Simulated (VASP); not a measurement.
# ScPbClO2 with BLYP + D4: from relaxation to properties, part 4 of 4

Aim: relax ScPbClO2, then compute properties on the relaxed cell. The cell is invented: it takes the structure of a Materials Project entry for BiPbO2F (space group 8 there), with some of its atoms replaced by other elements, volume scaled by an estimate. It may not be a known or stable phase.

VASP 6.6.1, plane waves and PAW; the level of theory is named at each step.

So far, gap on the k-mesh (eV): step 2 (rough relaxation of the start cell) 3.08; step 3 (full relaxation (BLYP + D4)) 2.94; step 6 (density of states (BLYP + D4)) 2.75.

**7. Optical spectrum (BLYP + D4)**

Level of this step: BLYP with D4; plane waves and PAW (Pb_d, Sc_sv, Cl, O); invented cell (VASP).

LOPTICS sums transitions from filled to empty bands. NBANDS is raised for it.

Input file INCAR:

```
SYSTEM = ScPbClO2
PREC = Accurate
ENCUT = 520
EDIFF = 1E-06
NELM = 100
ISMEAR = 0
SIGMA = 0.05
LREAL = .FALSE.
ALGO = Normal
GGA = B5
ALDAX = 1
AGGAX = 1
AGGAC = 1
ALDAC = 0
IVDW = 13
VDW_S6 = 1
VDW_S8 = 2.34076671
VDW_A1 = 0.44488865
VDW_A2 = 4.0933009
NBANDS = 62
LORBIT = 11
LWAVE = .FALSE.
LCHARG = .FALSE.
KPAR = 2
LOPTICS = .TRUE.
NEDOS = 1500
CSHIFT = 0.1
```

Input file POSCAR:

```
ScPbClO2
1.0
    3.1604049888     -1.8262475071      0.0237226300
    3.1604049888      1.8262475071      0.0237226300
   -0.0605173970      0.0000000000      7.5677176766
Pb Sc Cl O
1 1 1 2
Direct
    0.3720433836      0.3720433836      0.7435822550
    0.7049414063      0.7049414063      0.3371561294
    0.0377149051      0.0377149051      0.0835233722
    0.3716090113      0.3716090113      0.3732915355
    0.7054142936      0.7054142936      0.6117467079
```

Input file KPOINTS:

```
Automatic mesh
0
Gamma
10 10 5
0 0 0
```

The projector-augmented-wave data sets are Pb_d, Sc_sv, Cl and O (PBE family, release 64).

Started as:

```bash
> mpirun -np 2 vasp_std
```

The program printed:

```text
[... set-up lines as in an earlier step ...]
 entering main loop
       N       E                     dE             d eps       ncg     rms          rms(c)
DAV:   1     0.554312059748E+03    0.55431E+03   -0.17350E+04 17724   0.783E+02
DAV:   2     0.311307279377E+02   -0.52318E+03   -0.46728E+03 18036   0.278E+02
DAV:   3    -0.366103488589E+02   -0.67741E+02   -0.64981E+02 19136   0.103E+02
DAV:   4    -0.391861807672E+02   -0.25758E+01   -0.25642E+01 22516   0.213E+01
DAV:   5    -0.392708705346E+02   -0.84690E-01   -0.84665E-01 23822   0.410E+00    0.176E+01
DAV:   6    -0.310941970731E+02    0.81767E+01   -0.13323E+01 27690   0.257E+01    0.748E+00
DAV:   7    -0.307881773831E+02    0.30602E+00   -0.20618E+00 23586   0.710E+00    0.414E+00
DAV:   8    -0.306759615643E+02    0.11222E+00   -0.55970E-01 28118   0.424E+00    0.114E+00
DAV:   9    -0.306643325357E+02    0.11629E-01   -0.39471E-02 27304   0.144E+00    0.496E-01
DAV:  10    -0.306649566924E+02   -0.62416E-03   -0.61542E-03 26488   0.407E-01    0.136E-01
DAV:  11    -0.306651860801E+02   -0.22939E-03   -0.54795E-04 24472   0.128E-01    0.822E-02
DAV:  12    -0.306652334095E+02   -0.47329E-04   -0.14316E-04 26544   0.827E-02    0.285E-02
DAV:  13    -0.306652416604E+02   -0.82509E-05   -0.27749E-05 25712   0.387E-02    0.131E-02
DAV:  14    -0.306652418966E+02   -0.23623E-06   -0.53183E-06 21698   0.114E-02
   1 F= -.33138656E+02 E0= -.33138656E+02  d E =-.252015E-12
 optical routines
 imaginary and real dielectric function
 recalculating local potential from charge density
 direction            1
 direction            2
 direction            3
```

Wall time 2.6 min (2 MPI ranks of Intel Xeon 6975P-C (Granite Rapids), shared host); peak memory 2.6 GiB; 5.1 min of CPU time.

Parts of OUTCAR (step 7):

```text
   k-points           NKPTS =    141   k-points in BZ     NKDIM =    141   number of bands    NBANDS=     62

   NELECT =      44.0000    total number of electrons

 E-fermi :   4.4299

 k-point     1 :       0.0000    0.0000    0.0000
  band No.  band energies     occupation
    ...
     18       2.2151      2.00000
     19       2.2159      2.00000
     20       2.9602      2.00000
     21       2.9602      2.00000
     22       3.5010      2.00000
     23       7.8375      0.00000
     24       8.1703      0.00000
     25       8.1736      0.00000
     26       8.7816      0.00000
     27      10.4725      0.00000
    ...

  DFT-D4 for vdW energy calculation

  Edisp (eV):   -2.47341

  Total      -0.01757    -0.01170     0.00157     0.00000     0.00000    -0.00079
  in kB      -0.32225    -0.21461     0.02875     0.00000     0.00000    -0.01450
  external pressure =       -0.17 kB  Pullay stress =        0.00 kB

 POSITION                                       TOTAL-FORCE (eV/Angst)
 -----------------------------------------------------------------------------------
      2.30662      0.00000      5.64487        -0.000876      0.000000     -0.000398
      4.43540      0.00000      2.58495         0.001231      0.000000     -0.004333
      0.23333      0.00000      0.63387         0.004339      0.000000      0.002255
      2.32628      0.00000      2.84260        -0.001124      0.000000      0.006736
      4.42177      0.00000      4.66299        -0.003571      0.000000     -0.004260
 -----------------------------------------------------------------------------------
    total drift:                               -0.000179     -0.000000     -0.000777

  FREE ENERGIE OF THE ION-ELECTRON SYSTEM (eV)
  ---------------------------------------------------
  free  energy   TOTEN  =       -33.1386560519 eV

  energy  without entropy=      -33.1386560519  energy(sigma->0) =      -33.13865605

 plasma frequency squared (from intraband transitions) (eV^2)
  --------------------------------------------------------------------------------------
       0.000       0.000      -0.000
       0.000       0.000       0.000
      -0.000       0.000       0.000

[... 7 parts as in an earlier step ...]

[... 9 further parts left out ...]
```

These are independent-particle spectra without excitons or local fields, and fine structure depends on the mesh and on CSHIFT.

This step gave:

| Item | Value |
| --- | --- |
| bands | 62 |
| Fermi energy | 4.430 eV |
| pressure | -0.01694 GPa |
| least direct gap on the k-mesh | 2.989 eV |

The imaginary dielectric function has structure finer than the step of the table below, so its rows give means over 1 eV, whole bins alone (the curve runs from 0 to 25.0 eV). Peaks (eV: height): xx 4.8: 6.96, 6.6: 8.19, 10.2: 3.19; zz 5.0: 8.45, 12.9: 2.41.

The imaginary dielectric function by photon energy; means over each step:

```
photon energy (eV)      xx      zz
                 1  0.0330  0.0338
                 2   0.101  0.0984
                 3    1.36   0.856
                 4    4.10    5.42
                 5    6.43    7.55
                 6    6.50    7.30
                 7    7.10    5.94
                 8    3.89    3.31
                 9    2.58    2.07
                10    2.60    1.28
                11    2.46    1.53
                12    2.10    1.86
                13    1.73    2.30
                14    1.60    1.79
                15    1.18    1.62
                16    1.08    1.07
                17    1.03    1.04
                18   0.847   0.921
                19   0.970   0.811
                20   0.858   0.842
                21   0.706   0.888
                22   0.642   0.788
                23   0.525   0.562
                24   0.412   0.361
```

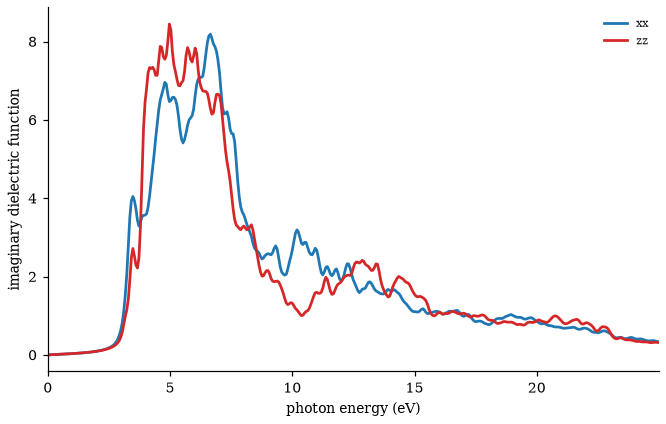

Imaginary dielectric function, plotted against photon energy.

Table of real dielectric function by photon energy:

| photon energy (eV) | xx | zz |
| --- | --- | --- |
| 0.0 | 5.64 | 5.70 |
| 2.5 | 7.01 | 7.05 |
| 5.0 | 5.12 | 4.52 |
| 7.5 | -0.834 | -1.68 |
| 10.0 | 1.08 | 0.148 |
| 12.5 | -0.199 | 1.17 |
| 15.0 | 0.0825 | -0.0485 |
| 17.5 | 0.274 | 0.336 |
| 20.0 | 0.265 | 0.553 |
| 22.5 | 0.384 | 0.324 |

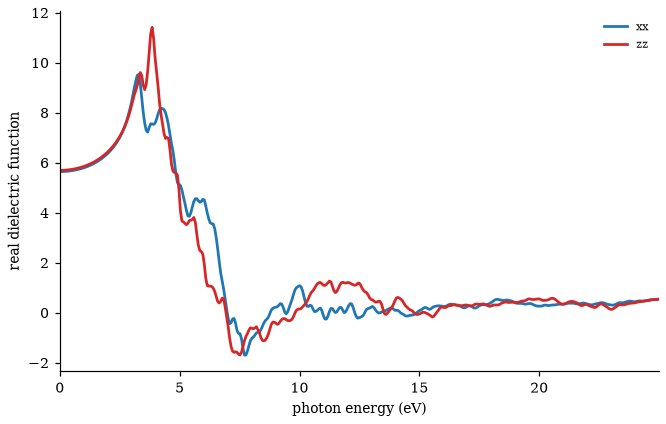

Real dielectric function, plotted against photon energy.

This mesh misses the point of the least direct gap (2.86 eV in the band run), so the true onset lies lower. The mean of ε2 over directions passes 5 % of its top at 2.92 eV, against a least direct gap of 2.99 eV on this mesh; what lies under the gap is the tail of the broadening by CSHIFT.

**8. Bands along the symmetry lines (TB-mBJ)**

This step: TB-mBJ; plane waves and PAW (Pb_d, Sc_sv, Cl, O); invented cell (VASP 6.6.1).

Levels along the symmetry lines show where the bands peak and cross; KPOINTS_OPT computes them in the converged potential. TB-mBJ is a local potential fitted to gaps: it costs far less than a hybrid but gives no energy.

Input file INCAR:

```
SYSTEM = ScPbClO2
PREC = Accurate
ENCUT = 520
EDIFF = 1E-06
NELM = 150
ISMEAR = 0
SIGMA = 0.05
LREAL = .FALSE.
ALGO = Normal
METAGGA = MBJ
LASPH = .TRUE.
NBANDS = 37
LORBIT = 11
LWAVE = .FALSE.
LCHARG = .FALSE.
KPAR = 2
```

POSCAR is that of step 7.

Input file KPOINTS:

```
Automatic mesh
0
Gamma
7 7 3
0 0 0
```

Input file KPOINTS_OPT:

```
Line mode
16
Line-mode
Reciprocal
  0.00000000   0.00000000   0.00000000 GAMMA
 -0.50000000  -0.50000000   0.00000000 Y

 -0.50000000  -0.50000000   0.00000000 Y
 -0.50010231  -0.50010231   0.49941279 F

 -0.50010231  -0.50010231   0.49941279 F
 -0.50000000  -0.50000000   0.50000000 L

 -0.50000000  -0.50000000   0.50000000 L
 -0.66656054  -0.33343946   0.50000000 I

 -0.33343946   0.33343946   0.50000000 I1
  0.00000000   0.00000000   0.50000000 Z

  0.00000000   0.00000000   0.50000000 Z
 -0.49989769  -0.49989769   0.50058721 F1

 -0.50000000  -0.50000000   0.00000000 Y
 -0.66652634  -0.33347366   0.00000000 X1

 -0.33347366   0.33347366   0.00000000 X
  0.00000000   0.00000000   0.00000000 GAMMA

  0.00000000   0.00000000   0.00000000 GAMMA
 -0.50000000   0.00000000   0.00000000 N

 -0.50000000   0.00000000   0.50000000 M
  0.00000000   0.00000000   0.00000000 GAMMA
```

Started as:

```bash
> mpirun -np 2 vasp_std
```

The program printed:

```text
[banner, memory and clock lines left out]
running    2 mpi-ranks, on    1 nodes
[...]
[... a notice as in an earlier step ...]

 LDA part: xc-table for (None), standard interpolation
 POSCAR, INCAR and KPOINTS ok, starting setup
[...]
entering main loop
       N       E                     dE             d eps       ncg     rms          rms(c)
DAV:   1     0.184998507717E+04    0.18500E+04   -0.20085E+04  3256   0.130E+03
DAV:   2     0.130861699947E+04   -0.54137E+03   -0.50948E+03  3256   0.413E+02
DAV:   3     0.123366669064E+04   -0.74950E+02   -0.72060E+02  4282   0.165E+02
DAV:   4     0.122977190646E+04   -0.38948E+01   -0.38748E+01  4944   0.419E+01
[...]
DAV:   8     0.123849615756E+04    0.27947E+01   -0.41383E+00  4237   0.133E+01    0.117E+01
DAV:   9     0.123775624049E+04   -0.73992E+00   -0.56277E-01  3875   0.434E+00    0.129E+01
DAV:  10     0.123877205967E+04    0.10158E+01   -0.10290E+00  4555   0.641E+00    0.815E+00
[... 130 further cycles ...]
DAV: 141     0.124341867017E+04   -0.59275E+00   -0.17674E+00  3281   0.582E+00    0.614E+01
DAV: 142     0.124419265444E+04    0.77398E+00   -0.32712E+01  3677   0.411E+01    0.206E+01
DAV: 143     0.124176536212E+04   -0.24273E+01   -0.34738E+00  4027   0.129E+01    0.284E+01
DAV: 144     0.124207010531E+04    0.30474E+00   -0.41911E-01  3599   0.371E+00    0.258E+01
[...]
DAV: 148     0.124034013345E+04   -0.49084E-01   -0.15776E-01  3364   0.209E+00    0.274E+01
DAV: 149     0.123984807269E+04   -0.49206E+00   -0.13190E-01  4867   0.347E+00    0.266E+01
DAV: 150     0.124014519853E+04    0.29713E+00   -0.14124E-01  3620   0.212E+00
|                                                                             |
|           W    W    AA    RRRRR   N    N  II  N    N   GGGG   !!!           |
|           W    W   A  A   R    R  NN   N  II  NN   N  G    G  !!!           |
|           W    W  A    A  R    R  N N  N  II  N N  N  G       !!!           |
|           W WW W  AAAAAA  RRRRR   N  N N  II  N  N N  G  GGG   !            |
|           WW  WW  A    A  R   R   N   NN  II  N   NN  G    G                |
|           W    W  A    A  R    R  N    N  II  N    N   GGGG   !!!           |
|                                                                             |
|     The electronic self-consistency was not achieved in the given           |
|     number of steps (NELM). The forces and other quantities evaluated       |
|     might not be reliable so examine the results carefully. If you find     |
|     spurious results, we suggest increasing NELM, if you were close to      |
|     convergence or switching to a different ALGO or adjusting the           |
|     density mixing parameters otherwise.                                    |
|                                                                             |

   1 F= 0.12401452E+04 E0= 0.12401452E+04  d E =-.134628E-17
 Start KPOINTS_OPT (optional k-point list driver)
k-point batch [1-44\160]
       N       E                     dE             ncg
DAV:   1     0.912076841857E+04   -0.43342E+05     3256
DAV:   2    -0.141396897993E+05   -0.23260E+05     3271
DAV:   3    -0.171100381976E+05   -0.29703E+04     4001
DAV:   4    -0.172714759131E+05   -0.16144E+03     4200
[...]
DAV:   8    -0.172794732092E+05   -0.16097E-03     4782
DAV:   9    -0.172794732160E+05   -0.68264E-05     3133
DAV:  10    -0.172794732166E+05   -0.59547E-06     2290
[...]
k-point batch [133-160\160]
       N       E                     dE             ncg
DAV:   1     0.133897555252E+05   -0.17189E+05     2080
DAV:   2    -0.143319612909E+04   -0.14823E+05     2077
DAV:   3    -0.333286558954E+04   -0.18997E+04     2624
DAV:   4    -0.343691261822E+04   -0.10405E+03     2784
[...]
DAV:   8    -0.344097544601E+04   -0.97477E-04     3124
DAV:   9    -0.344097544959E+04   -0.35786E-05     1921
DAV:  10    -0.344097544990E+04   -0.31099E-06     1466
```

Run time: 7 min. Hardware: 2 MPI ranks; peak memory 0.69 GiB.

Parts of OUTCAR (step 8):

```text
 k-point     1 :       0.0000    0.0000    0.0000
  band No.  band energies     occupation
    ...
     18       2.2560      2.00000
     19       2.2579      2.00000
     20       2.4416      2.00000
     21       2.4603      2.00000
     22       3.5060      2.00000
     23       8.4423      0.00000
     24       8.5953      0.00000
     25       8.6040      0.00000
     26       9.3869      0.00000
     27      10.6920      0.00000
    ...

  Total     -115.6490513   -115.6814938   -115.5237995      0.0000000      0.0000000     -0.0731415
  in kB    -2120.9444639  -2121.5394421  -2118.6474102      0.0000000      0.0000000     -1.3413784
  external PRESSURE =   -2120.3771054 kB  Pullay stress =       0.0000000 kB

 POSITION                                       TOTAL-FORCE (eV/Angst)
 -----------------------------------------------------------------------------------
      2.30662      0.00000      5.64487        -0.607160      0.000000      1.077990
      4.43540      0.00000      2.58495        -0.548110      0.000000      2.775710
      0.23333      0.00000      0.63387         2.370635      0.000000     -2.239896
      2.32628      0.00000      2.84260        -0.630776      0.000000     -0.767399
      4.42177      0.00000      4.66299        -0.584588      0.000000     -0.846405
 -----------------------------------------------------------------------------------
    total drift:                                2.862842     -0.000000      3.853355

  FREE ENERGIE OF THE ION-ELECTRON SYSTEM (eV)
  ---------------------------------------------------
  free  energy   TOTEN  =      1240.1451985262 eV

  energy  without entropy=     1240.1451985262  energy(sigma->0) =     1240.14519853

[... 8 parts as in an earlier step ...]

[... 11 further parts left out ...]
[key lines of the parts left out:]
E-fermi :   4.4983
```

EDIFF was not reached within NELM cycles, so the run counts as unconverged.

**9. Outcome**

- relaxed volume: 17.47 Å³/atom
- relaxed conventional cell a, b, c: 3.651, 3.651, 7.568 Å; angles 90.0, 90.0, 120.0°
- space group after relaxing, within 0.02 Å (lengths above averaged to it): P3m1 (No. 156)
- band gap: 2.68 eV, indirect (least direct gap of that run 2.86 eV)
- gap among the points of the DOS mesh alone, an upper bound: 2.75 eV
- strongest peak of ε2, mean over directions: 6.59 eV
- ε1 at zero frequency, no local fields, mean: 5.66

**Reading.** With BLYP + D4, ScPbClO2 relaxes to 17.47 Å³/atom in space group P3m1 and has an indirect gap of 2.68 eV. Not obtained: bands along the symmetry lines (TB-mBJ), because the run did not converge. Band structure (BLYP + D4): The path shows an indirect gap of 2.68 eV (valence top at Z, conduction bottom between Y and F). The least direct gap is 2.86 eV. Spin-orbit coupling is left out, and with elements this heavy it would split and shift bands near the edges, and it can change the kind of a small gap. No search among competing phases was made. All values are for a static lattice at zero temperature.

**Getting the failed run to converge**

The band run in step 8 didn't reach self-consistency in the 150 steps that NELM allowed. Late in its longest cycle it stood at:

```text
DAV: 148     0.124034013345E+04   -0.49084E-01   -0.15776E-01  3364   0.209E+00    0.274E+01
DAV: 149     0.123984807269E+04   -0.49206E+00   -0.13190E-01  4867   0.347E+00    0.266E+01
DAV: 150     0.124014519853E+04    0.29713E+00   -0.14124E-01  3620   0.212E+00
```

VASP says so:

```text
 -----------------------------------------------------------------------------
|                                                                             |
|           W    W    AA    RRRRR   N    N  II  N    N   GGGG   !!!           |
|           W    W   A  A   R    R  NN   N  II  NN   N  G    G  !!!           |
|           W    W  A    A  R    R  N N  N  II  N N  N  G       !!!           |
|           W WW W  AAAAAA  RRRRR   N  N N  II  N  N N  G  GGG   !            |
|           WW  WW  A    A  R   R   N   NN  II  N   NN  G    G                |
|           W    W  A    A  R    R  N    N  II  N    N   GGGG   !!!           |
|                                                                             |
|     The electronic self-consistency was not achieved in the given           |
|     number of steps (NELM). The forces and other quantities evaluated       |
|     might not be reliable so examine the results carefully. If you find     |
|     spurious results, we suggest increasing NELM, if you were close to      |
|     convergence or switching to a different ALGO or adjusting the           |
|     density mixing parameters otherwise.                                    |
|                                                                             |
 -----------------------------------------------------------------------------
```

The new tries, beside the failed run:

| run | outcome | wall time |
| --- | --- | --- |
| first run | not converged after 150 cycles | 7 min |
| the same settings | not converged after 150 cycles | 9.9 min |
| gentler mixing of the density and more electronic steps | not converged after 500 cycles | 28 min |
| the data sets Pb_d_GW + Sc_sv_GW + Cl_GW + O_GW at 520 eV and more electronic steps | converged after 53 cycles | 3.4 min |

The first run was on 2 MPI ranks of Intel Xeon 6975P-C (Granite Rapids), shared host. The new runs used another build of VASP 6.6.1, on 4 MPI ranks of AMD EPYC (Zen 3) in a virtual machine, shared host. The input that worked differs from the first in these lines:

```diff
-NELM = 150
+NELM = 300
-NBANDS = 37
-KPAR = 2
+KPAR = 4
```

KPAR shares the k points among the ranks. Started by `mpirun -np 4 vasp_std`, it ends with:

```text
DAV:  51     0.124026881116E+04   -0.52132E-05   -0.36983E-09  1560   0.132E-03    0.148E-04
DAV:  52     0.124026880676E+04   -0.43992E-05   -0.28414E-09  1566   0.123E-03    0.156E-04
DAV:  53     0.124026880665E+04   -0.10886E-06   -0.22626E-09  1560   0.102E-03
   1 F= 0.12402688E+04 E0= 0.12402688E+04  d E =-.560262E-15
```

Among its results: gap 3.423 eV. The run that converged has the data sets Pb_d_GW, Sc_sv_GW, Cl_GW and O_GW in place of Pb_d, Sc_sv, Cl and O. Gentler mixing on the first data sets didn't help. The new run's energies have another zero than those of runs on the first data sets.

[Lines on the potential files, build, host, timing and source positions are cut from VASP's logs without a mark.]

[Logs are printed without paths, hosts, clocks, repeated set-up lines and the standing remarks that a program may print on its own settings, such as how far it seeks lower states.]

[Hosts, paths, dates, database ids (printed as entryN), source tags and the programs' standing remarks are cut or masked in the printed files.]
